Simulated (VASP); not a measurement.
## Geometry relaxation of Hf₃SnS₄ (part 4 of 5)

Hf₃SnS₄ (8 atoms in the cell); Kohn-Sham DFT of a periodic cell, PBE, VASP PAW PBE potentials, recommended, no spin polarisation (VASP 6.6.1); cutoff 520 eV, 7×7×2 k-mesh, Gaussian smearing of 0.15 eV. The structure was built on a prototype by a generator; it need not be a known phase.

Geometry of the input (Å; fractional positions):
```
3.7221  0.0322  0.0408
-1.8332  3.1005  -0.0216
0.1978  -0.0064  17.7801
Hf 0.6787  0.3271  0.0045
Hf 0.3123  0.6567  0.3744
Hf 0.3373  0.6535  0.6316
Sn 0.0165  0.0043  0.4994
S  0.0053  0.0183  0.9205
S  0.3583  0.6815  0.0847
S  0.6745  0.3492  0.2936
S  0.6756  0.3447  0.7045
```

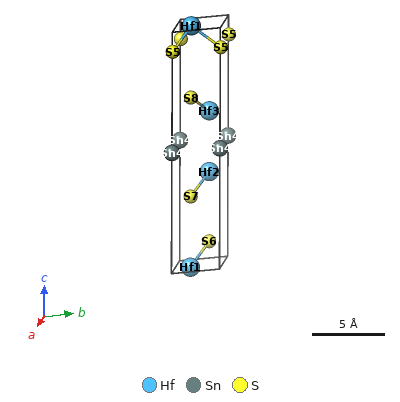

Figure 1. The geometry at step 8, counting from 0 (ball-and-stick view of the cell of the calculation, seen at an oblique angle; atoms are numbered from 1 in the order of the input).

Parts of OUTCAR, continued:
```
 k-point     3 :       0.2857    0.0000    0.0000
  band No.  band energies     occupation
      1     -27.4146      2.00000
      2     -27.3758      2.00000
      3     -27.3206      2.00000
      4     -27.2061      2.00000
      5     -27.2037      2.00000
      6     -27.1505      2.00000
      7     -27.1429      2.00000
      8     -27.1159      2.00000
      9     -27.1129      2.00000
     10     -16.9337      2.00000
     11     -16.8787      2.00000
     12     -16.8675      2.00000
     13     -16.8514      2.00000
     14     -16.8064      2.00000
     15      -8.9640      2.00000
     16      -8.9480      2.00000
     17      -8.8263      2.00000
     18      -8.2490      2.00000
     19      -4.1498      2.00000
     20      -0.8547      2.00000
     21      -0.5289      2.00000
     22      -0.2447      2.00000
     23      -0.0702      2.00000
     24       0.1886      2.00000
     25       0.3557      2.00000
     26       0.7472      2.00000
     27       0.9108      2.00000
     28       1.0449      2.00000
     29       1.0788      2.00000
     30       2.2623      2.00000
     31       2.3223      2.00000
     32       2.3489      2.00000
     33       2.5195      2.00000
     34       4.5187      0.07749
     35       4.5971      0.01226
     36       4.7865      0.00002
     37       4.8510      0.00000
     38       5.9919      0.00000
     39       6.0081      0.00000
     40       6.7295      0.00000

 k-point     4 :       0.4286   -0.0000    0.0000
  band No.  band energies     occupation
      1     -27.4803      2.00000
      2     -27.3627      2.00000
      3     -27.3359      2.00000
      4     -27.2681      2.00000
      5     -27.2654      2.00000
      6     -27.1397      2.00000
      7     -27.1335      2.00000
      8     -27.1308      2.00000
      9     -27.1277      2.00000
     10     -16.9399      2.00000
     11     -16.8784      2.00000
     12     -16.8542      2.00000
     13     -16.8522      2.00000
     14     -16.7880      2.00000
     15      -8.6988      2.00000
     16      -8.6921      2.00000
     17      -8.5010      2.00000
     18      -8.0587      2.00000
     19      -3.0511      2.00000
     20      -1.3739      2.00000
     21      -1.1148      2.00000
     22      -1.0463      2.00000
     23       0.0718      2.00000
     24       0.3890      2.00000
     25       0.6669      2.00000
     26       0.8570      2.00000
     27       0.8919      2.00000
     28       0.9702      2.00000
     29       1.0177      2.00000
     30       1.1878      2.00000
     31       1.9341      2.00000
     32       1.9759      2.00000
     33       2.1842      2.00000
     34       4.1503      1.91246
     35       4.3460      0.89113
     36       4.5174      0.07963
     37       4.9035      0.00000
     38       6.2000      0.00000
     39       6.9799      0.00000
     40       7.2001      0.00000

 k-point     5 :      -0.0000    0.1429    0.0000
  band No.  band energies     occupation
      1     -27.3928      2.00000
      2     -27.3304      2.00000
      3     -27.3014      2.00000
      4     -27.1678      2.00000
      5     -27.1594      2.00000
      6     -27.1238      2.00000
      7     -27.1209      2.00000
      8     -27.0967      2.00000
      9     -27.0941      2.00000
     10     -16.9280      2.00000
     11     -16.9113      2.00000
     12     -16.8527      2.00000
     13     -16.8487      2.00000
     14     -16.8280      2.00000
     15      -9.3924      2.00000
     16      -9.2750      2.00000
     17      -9.2617      2.00000
     18      -8.2476      2.00000
     19      -4.8704      2.00000
     20      -1.1270      2.00000
     21      -0.7358      2.00000
     22      -0.0555      2.00000
     23       0.2036      2.00000
     24       0.4262      2.00000
     25       0.6468      2.00000
     26       0.7770      2.00000
     27       1.0672      2.00000
     28       1.1092      2.00000
     29       2.0137      2.00000
     30       2.4907      2.00000
     31       2.7680      2.00000
     32       2.8334      2.00000
     33       4.1950      1.80193
     34       4.9999      0.00000
     35       5.0599      0.00000
     36       5.2285      0.00000
     37       5.2707      0.00000
     38       5.5631      0.00000
     39       5.8961      0.00000
     40       5.9385      0.00000

 [... the levels of 18 k-points are left out ...]

 k-point    24 :      -0.2857    0.4286   -0.0000
  band No.  band energies     occupation
      1     -27.4493      2.00000
      2     -27.3663      2.00000
      3     -27.3482      2.00000
      4     -27.2392      2.00000
      5     -27.2362      2.00000
      6     -27.1434      2.00000
      7     -27.1417      2.00000
      8     -27.1399      2.00000
      9     -27.1353      2.00000
     10     -16.9259      2.00000
     11     -16.8732      2.00000
     12     -16.8703      2.00000
     13     -16.8562      2.00000
     14     -16.7927      2.00000
     15      -8.7564      2.00000
     16      -8.7500      2.00000
     17      -8.4793      2.00000
     18      -8.2158      2.00000
     19      -3.4468      2.00000
     20      -0.8447      2.00000
     21      -0.7692      2.00000
     22      -0.5500      2.00000
     23      -0.1186      2.00000
     24       0.3511      2.00000
     25       0.4642      2.00000
     26       0.7418      2.00000
     27       0.7893      2.00000
     28       0.8381      2.00000
     29       0.9733      2.00000
     30       1.4857      2.00000
     31       1.6829      2.00000
     32       2.1792      2.00000
     33       2.2659      2.00000
     34       3.2881      2.00000
     35       4.3293      1.01605
     36       5.1015      0.00000
     37       5.3026      0.00000
     38       5.8278      0.00000
     39       6.5297      0.00000
     40       6.9744      0.00000

 [... further k-points ...]

------------------------ aborting loop because EDIFF is reached ----------------------------------------

  FORCE on cell =-STRESS in cart. coord.  units (eV):
  Direction    XX          YY          ZZ          XY          YZ          ZX
  --------------------------------------------------------------------------------------
  -------------------------------------------------------------------------------------
  Total       -0.0191200      0.0425752      0.0791030      0.0086864     -0.0326467     -0.0228565
  in kB       -0.1551196      0.3454103      0.6417581      0.0704719     -0.2648609     -0.1854334
  external PRESSURE =       0.2773496 kB  Pullay stress =       0.0000000 kB

 VOLUME and BASIS-vectors are now :
 -----------------------------------------------------------------------------
  energy-cutoff  :      520.00
  volume of cell :      197.48
      direct lattice vectors                 reciprocal lattice vectors
     3.616364591 -0.001129781 -0.009308155     0.276571824  0.159535416  0.000463306
    -1.808509253  3.135219995  0.008798822     0.000098546  0.319014947 -0.000433993
    -0.042861677  0.023713059 17.421026088     0.000147724 -0.000075884  0.057402367

 POSITION                                       TOTAL-FORCE (eV/Angst)
 -----------------------------------------------------------------------------------
      1.84046      1.07558      0.05271         0.008762     -0.012906      0.004672
     -0.02457      2.10985      6.52944        -0.000226     -0.001030      0.009331
     -0.00365      2.10688     10.92110        -0.003243     -0.013299      0.010468
     -0.00516      0.01774      8.72315        -0.007935      0.003253     -0.002380
     -0.01208      0.05328     16.01806        -0.005822      0.005058      0.014053
      0.03779      2.11541      1.51784        -0.003791      0.007490     -0.022206
      1.78063      1.06132      5.14977         0.015377      0.009875      0.002602
      1.80724      1.05631     12.29161        -0.003121      0.001559     -0.016540
 -----------------------------------------------------------------------------------
    total drift:                               -0.017641      0.019259     -0.022519

  FREE ENERGIE OF THE ION-ELECTRON SYSTEM (eV)
  ---------------------------------------------------
  free  energy   TOTEN  =       -59.9240113672 eV

  energy  without entropy=      -59.8540990103  energy(sigma->0) =      -59.88905519

 reached required accuracy - stopping structural energy minimisation
```

CONTCAR:
```
Hf3SnS4
   1.00000000000000
     3.6163645908692499   -0.0011297805325968   -0.0093081552610549
    -1.8085092531359070    3.1352199950714463    0.0087988217403789
    -0.0428616770734134    0.0237130585405979   17.4210260884646999
  Hf              Sn              S
     3     1     4
Direct
     0.6806368735441720    0.3432830662562725    0.0032162039471810
     0.3328265324737532    0.6702380021757007    0.3746415850895198
     0.3401723018157597    0.6673868432451643    0.6267365169240351
     0.0054434567030379    0.0018735372472965    0.5007274547917547
     0.0125812416252476    0.0100443075463725    0.9194689281538367
     0.3486378574075946    0.6741917598757787    0.0869727263641379
     0.6641775159896849    0.3365177213186132    0.2957916696665191
     0.6740453004407556    0.3318209823347913    0.7057541950630097

  0.00000000E+00  0.00000000E+00  0.00000000E+00
  0.00000000E+00  0.00000000E+00  0.00000000E+00
  0.00000000E+00  0.00000000E+00  0.00000000E+00
  0.00000000E+00  0.00000000E+00  0.00000000E+00
  0.00000000E+00  0.00000000E+00  0.00000000E+00
  0.00000000E+00  0.00000000E+00  0.00000000E+00
  0.00000000E+00  0.00000000E+00  0.00000000E+00
  0.00000000E+00  0.00000000E+00  0.00000000E+00
```

Trajectory as extended XYZ (Å, eV, eV/Å), 16 frames, from step=0 to step=15:
```
8
Lattice="3.7221 0.0322 0.0408 -1.8332 3.1005 -0.0216 0.1978 -0.0064 17.7801" Properties=species:S:1:pos:R:3:forces:R:3 step=0 energy=-59.66959
Hf    1.9274    1.0359    0.1008   -0.0831   0.3583  -0.4969
Hf    0.0327    2.0439    6.6562    0.1614   0.1468  -0.6704
Hf    0.1823    2.0330   11.2290   -0.1803   0.0838  -0.9803
Sn    0.1523    0.0106    8.8807   -0.1296  -0.0139   0.5372
S     0.1683    0.0510   16.3663    0.5530  -0.0938   0.3562
S     0.1009    2.1240    1.5064   -0.4661  -0.2586   0.1282
S     1.9286    1.1025    5.2400    0.0396  -0.1299   0.8320
S     2.0223    1.0860   12.5471    0.1051  -0.0928   0.2940
8
Lattice="3.6258 0.0016 -0.0070 -1.8110 3.0743 -0.0020 -0.0320 -0.0310 17.4383" Properties=species:S:1:pos:R:3:forces:R:3 step=1 energy=-59.82234
Hf    1.8645    1.0236    0.0497   -0.1377   0.2428   0.0373
Hf   -0.0609    2.0149    6.4943    0.3960   0.2208   0.5699
Hf    0.0113    1.9942   10.9635   -0.1533   0.1683  -0.5859
Sn    0.0296   -0.0029    8.7348   -0.0787  -0.0614  -0.0229
S    -0.0175    0.0230   16.0683    0.1641  -0.1278  -0.6090
S     0.0403    2.0811    1.4800   -0.0398  -0.0986   0.5738
S     1.8053    1.0593    5.1536   -0.3119  -0.2328  -0.5382
S     1.8078    1.0345   12.2945    0.1613  -0.1113   0.5750
8
Lattice="3.6504 0.0094 0.0052 -1.8166 3.0810 -0.0070 0.0266 -0.0247 17.5255" Properties=species:S:1:pos:R:3:forces:R:3 step=2 energy=-59.84597
Hf    1.8805    1.0267    0.0628   -0.1496   0.2619  -0.1201
Hf   -0.0370    2.0223    6.5356    0.3123   0.2004   0.2254
Hf    0.0550    2.0041   11.0313   -0.1630   0.1451  -0.7146
Sn    0.0609    0.0005    8.7720   -0.0865  -0.0503   0.1451
S     0.0299    0.0302   16.1443    0.3006  -0.1098  -0.3240
S     0.0558    2.0920    1.4867   -0.1720  -0.1494   0.4397
S     1.8367    1.0703    5.1756   -0.1876  -0.1910  -0.1547
S     1.8625    1.0476   12.3589    0.1457  -0.1069   0.5033
8
Lattice="3.6464 -0.0054 -0.0166 -1.8272 3.1099 0.0053 -0.0780 -0.0169 17.5742" Properties=species:S:1:pos:R:3:forces:R:3 step=3 energy=-59.89514
Hf    1.8662    1.0425    0.0410   -0.0435   0.0949   0.1470
Hf   -0.0681    2.0505    6.5575    0.2414   0.1192   0.2886
Hf   -0.0284    2.0307   11.0185   -0.0413   0.1438   0.1738
Sn    0.0029    0.0019    8.8090   -0.0604  -0.0277  -0.1927
S    -0.0465    0.0315   16.1782   -0.0444  -0.0818  -0.1111
S     0.0250    2.0973    1.5132    0.0796  -0.0166  -0.0317
S     1.7914    1.0625    5.1821   -0.2102  -0.1366  -0.0502
S     1.7902    1.0471   12.4092    0.0787  -0.0950  -0.2238
8
Lattice="3.6469 -0.0034 -0.0137 -1.8258 3.1061 0.0036 -0.0640 -0.0179 17.5677" Properties=species:S:1:pos:R:3:forces:R:3 step=4 energy=-59.89630
Hf    1.8681    1.0404    0.0439   -0.0592   0.1140   0.1124
Hf   -0.0640    2.0467    6.5546    0.2582   0.1321   0.2778
Hf   -0.0173    2.0272   11.0202   -0.0590   0.1387   0.0455
Sn    0.0106    0.0017    8.8041   -0.0686  -0.0327  -0.1367
S    -0.0363    0.0313   16.1737   -0.0017  -0.0825  -0.1340
S     0.0291    2.0966    1.5097    0.0523  -0.0281   0.0249
S     1.7974    1.0635    5.1812   -0.2067  -0.1416  -0.0605
S     1.7998    1.0471   12.4025    0.0847  -0.0999  -0.1295
8
Lattice="3.6348 -0.0007 -0.0080 -1.8174 3.1086 0.0055 -0.0366 0.0087 17.5274" Properties=species:S:1:pos:R:3:forces:R:3 step=5 energy=-59.91281
Hf    1.8587    1.0513    0.0512   -0.0459   0.0707   0.0450
Hf   -0.0376    2.0672    6.5555    0.0771   0.0643   0.0899
Hf   -0.0031    2.0541   10.9919    0.0151   0.1138   0.0768
Sn    0.0201    0.0132    8.7803   -0.0592  -0.0201  -0.0755
S    -0.0075    0.0511   16.1288    0.0111  -0.0368  -0.0820
S     0.0328    2.0984    1.5146    0.0214  -0.0274   0.0332
S     1.7896    1.0658    5.1715   -0.0250  -0.0627   0.0283
S     1.8191    1.0631   12.3777    0.0055  -0.1018  -0.1156
8
Lattice="3.6270 0.0010 -0.0044 -1.8120 3.1102 0.0067 -0.0191 0.0258 17.5016" Properties=species:S:1:pos:R:3:forces:R:3 step=6 energy=-59.91625
Hf    1.8526    1.0582    0.0559   -0.0392   0.0396   0.0008
Hf   -0.0207    2.0803    6.5561   -0.0208   0.0404  -0.0178
Hf    0.0061    2.0713   10.9738    0.0545   0.1031   0.0844
Sn    0.0263    0.0206    8.7650   -0.0579  -0.0124  -0.0280
S     0.0110    0.0638   16.1000    0.0246  -0.0081  -0.0435
S     0.0351    2.0996    1.5178    0.0006  -0.0264   0.0386
S     1.7845    1.0673    5.1653    0.0809  -0.0272   0.0726
S     1.8314    1.0733   12.3618   -0.0426  -0.1089  -0.1071
8
Lattice="3.6203 -0.0005 -0.0095 -1.8099 3.1170 0.0072 -0.0437 0.0140 17.4686" Properties=species:S:1:pos:R:3:forces:R:3 step=7 energy=-59.92044
Hf    1.8457    1.0633    0.0531   -0.0099   0.0180  -0.0207
Hf   -0.0285    2.0837    6.5443   -0.0063   0.0373  -0.0215
Hf   -0.0086    2.0748   10.9544    0.0265   0.0623  -0.0258
Sn    0.0100    0.0136    8.7462   -0.0494  -0.0028   0.0162
S    -0.0097    0.0515   16.0655   -0.0286  -0.0312  -0.0234
S     0.0320    2.1006    1.5165    0.0334   0.0155   0.0378
S     1.7751    1.0619    5.1554    0.0489  -0.0323   0.0415
S     1.8091    1.0595   12.3296   -0.0146  -0.0669  -0.0040
8
Lattice="3.6178 -0.0011 -0.0113 -1.8092 3.1194 0.0073 -0.0525 0.0098 17.4568" Properties=species:S:1:pos:R:3:forces:R:3 step=8 energy=-59.92090
Hf    1.8433    1.0651    0.0522   -0.0003   0.0144  -0.0193
Hf   -0.0313    2.0849    6.5401   -0.0036   0.0356  -0.0239
Hf   -0.0138    2.0760   10.9475    0.0199   0.0497  -0.0597
Sn    0.0042    0.0111    8.7394   -0.0458  -0.0007   0.0296
S    -0.0170    0.0471   16.0532   -0.0455  -0.0375  -0.0179
S     0.0309    2.1010    1.5161    0.0442   0.0292   0.0340
S     1.7717    1.0599    5.1519    0.0364  -0.0363   0.0285
S     1.8012    1.0546   12.3181   -0.0053  -0.0544   0.0287
8
Lattice="3.6130 -0.0021 -0.0150 -1.8077 3.1242 0.0076 -0.0701 0.0014 17.4331" Properties=species:S:1:pos:R:3:forces:R:3 step=9 energy=-59.92023
Hf    1.8384    1.0688    0.0502    0.0142  -0.0004  -0.0357
Hf   -0.0369    2.0874    6.5317    0.0107   0.0356  -0.0298
Hf   -0.0243    2.0786   10.9337    0.0098   0.0207  -0.1325
Sn   -0.0074    0.0061    8.7260   -0.0588   0.0052   0.0657
S    -0.0318    0.0383   16.0285   -0.0797  -0.0533  -0.0076
S     0.0287    2.1017    1.5152    0.0726   0.0584   0.0369
S     1.7650    1.0560    5.1449    0.0124  -0.0416  -0.0006
S     1.7853    1.0447   12.2951    0.0189  -0.0246   0.1035
8
Lattice="3.6165 -0.0014 -0.0124 -1.8088 3.1208 0.0074 -0.0575 0.0074 17.4500" Properties=species:S:1:pos:R:3:forces:R:3 step=10 energy=-59.92093
Hf    1.8419    1.0662    0.0516    0.0001   0.0129  -0.0226
Hf   -0.0329    2.0856    6.5377    0.0028   0.0387  -0.0240
Hf   -0.0168    2.0768   10.9436    0.0187   0.0424  -0.0816
Sn    0.0009    0.0097    8.7356   -0.0581   0.0002   0.0370
S    -0.0213    0.0446   16.0462   -0.0537  -0.0457  -0.0125
S     0.0303    2.1012    1.5159    0.0565   0.0406   0.0324
S     1.7698    1.0588    5.1499    0.0299  -0.0417   0.0215
S     1.7967    1.0517   12.3116    0.0038  -0.0474   0.0500
8
Lattice="3.6193 -0.0015 -0.0124 -1.8103 3.1332 0.0084 -0.0579 0.0127 17.4420" Properties=species:S:1:pos:R:3:forces:R:3 step=11 energy=-59.92272
Hf    1.8409    1.0741    0.0512    0.0146  -0.0111  -0.0089
Hf   -0.0312    2.1010    6.5357   -0.0008   0.0189  -0.0224
Hf   -0.0147    2.0961   10.9371    0.0044  -0.0030  -0.0556
Sn   -0.0055    0.0115    8.7318   -0.0434   0.0107   0.0371
S    -0.0228    0.0460   16.0349   -0.0422  -0.0245   0.0650
S     0.0332    2.1105    1.5200    0.0329   0.0366  -0.0539
S     1.7739    1.0596    5.1515    0.0170  -0.0172   0.0373
S     1.7972    1.0516   12.3043    0.0175  -0.0104   0.0014
8
Lattice="3.6190 -0.0015 -0.0124 -1.8102 3.1318 0.0083 -0.0579 0.0122 17.4429" Properties=species:S:1:pos:R:3:forces:R:3 step=12 energy=-59.92273
Hf    1.8410    1.0732    0.0513    0.0164  -0.0090  -0.0144
Hf   -0.0314    2.0993    6.5359    0.0017   0.0223  -0.0194
Hf   -0.0150    2.0940   10.9378    0.0072   0.0067  -0.0551
Sn   -0.0047    0.0113    8.7322   -0.0554   0.0106   0.0371
S    -0.0226    0.0458   16.0362   -0.0429  -0.0286   0.0577
S     0.0329    2.1094    1.5196    0.0373   0.0350  -0.0456
S     1.7734    1.0595    5.1513    0.0184  -0.0214   0.0338
S     1.7972    1.0516   12.3051    0.0172  -0.0154   0.0058
8
Lattice="3.6160 -0.0010 -0.0084 -1.8082 3.1337 0.0089 -0.0387 0.0267 17.4104" Properties=species:S:1:pos:R:3:forces:R:3 step=13 energy=-59.92371
Hf    1.8394    1.0757    0.0530    0.0181  -0.0106   0.0090
Hf   -0.0228    2.1100    6.5247   -0.0057  -0.0156   0.0395
Hf   -0.0010    2.1088   10.9153   -0.0006  -0.0263   0.0000
Sn   -0.0012    0.0187    8.7180   -0.0242   0.0105  -0.0141
S    -0.0078    0.0559   16.0074   -0.0032   0.0112   0.0061
S     0.0383    2.1142    1.5183   -0.0110   0.0056  -0.0131
S     1.7802    1.0613    5.1482    0.0303   0.0189  -0.0322
S     1.8100    1.0580   12.2845   -0.0037   0.0062   0.0049
8
Lattice="3.6166 -0.0011 -0.0093 -1.8086 3.1333 0.0088 -0.0427 0.0237 17.4172" Properties=species:S:1:pos:R:3:forces:R:3 step=14 energy=-59.92378
Hf    1.8398    1.0752    0.0527    0.0182  -0.0108   0.0054
Hf   -0.0246    2.1078    6.5270   -0.0027   0.0011   0.0225
Hf   -0.0039    2.1058   10.9200    0.0020  -0.0202  -0.0106
Sn   -0.0019    0.0172    8.7209   -0.0395   0.0098  -0.0022
S    -0.0109    0.0538   16.0134   -0.0091   0.0017   0.0187
S     0.0372    2.1132    1.5186   -0.0005   0.0096  -0.0204
S     1.7788    1.0609    5.1488    0.0303   0.0099  -0.0180
S     1.8073    1.0567   12.2888    0.0013  -0.0011   0.0045
8
Lattice="3.6164 -0.0011 -0.0093 -1.8085 3.1352 0.0088 -0.0429 0.0237 17.4210" Properties=species:S:1:pos:R:3:forces:R:3 step=15 energy=-59.92401
Hf    1.8405    1.0756    0.0527    0.0088  -0.0129   0.0047
Hf   -0.0246    2.1099    6.5294   -0.0002  -0.0010   0.0093
Hf   -0.0037    2.1069   10.9211   -0.0032  -0.0133   0.0105
Sn   -0.0052    0.0177    8.7232   -0.0079   0.0033  -0.0024
S    -0.0121    0.0533   16.0181   -0.0058   0.0051   0.0141
S     0.0378    2.1154    1.5178   -0.0038   0.0075  -0.0222
S     1.7806    1.0613    5.1498    0.0154   0.0099   0.0026
S     1.8072    1.0563   12.2916   -0.0031   0.0016  -0.0165
```

Summary:

| quantity | value |
| --- | --- |
| outcome | converged |
| space group (tolerance 0.01 Å) | P1 (1) |
| electrons treated | 68 |
| free energy | −59.9240 eV |
| gap on the k-point mesh | none (metallic) |
| pressure | 0.03 GPa |
| final volume | 197.48 Å³ |
| largest force (length of the vector) at the end | 0.024 eV/Å |
| final cell | a = 3.616 Å, b = 3.619 Å, c = 17.421 Å, α = 89.72°, β = 90.29°, γ = 120.00° |
| wall time | 11 min (CPU time 42 min) |
| peak memory | 0.39 GiB |

Hardware used: 4 MPI ranks of Intel Xeon Platinum 8488C (Sapphire Rapids). The host was shared with other jobs.

Follow-up:

The output of the VASP run above holds a warning:

```
You have a (more or less) 'small supercell' and for smaller cells
it is recommended to use the reciprocal-space projection scheme!
The real-space optimization is not efficient for small cells and it
is also less accurate ...
Therefore, set LREAL=.FALSE. in the INCAR file.
```

LREAL = Auto evaluates the projectors on a real-space grid. That approximation is meant to save time in large cells, and LREAL = .FALSE. avoids its error.

So the calculation was run again with this line in the INCAR, all else as before:

```
LREAL = .FALSE.
```

The warning no longer appears.

|  | first run | second run |
| --- | --- | --- |
| energy per atom, σ → 0 (eV) | -7.4861 | -7.4854 |
| relaxed volume per atom (Å³) | 24.69 | 24.69 |
| relaxed length of the first cell vector (Å) | 3.616 | 3.619 |
| relaxed length of the second cell vector (Å) | 3.619 | 3.619 |
| relaxed length of the third cell vector (Å) | 17.421 | 17.419 |

Here the values hardly move, which could only be known by checking.

Both runs used VASP 6.6.1, the later one in a build with local bug fixes. The second took 21 min on one core of an Intel Xeon 6975P-C, on a shared host.

The calculation was launched with:

```sh
cat potpaw_PBE.64/Hf_pv/POTCAR potpaw_PBE.64/Sn_d/POTCAR potpaw_PBE.64/S/POTCAR > POTCAR
mpirun -np 4 vasp_std > vasp.out
```
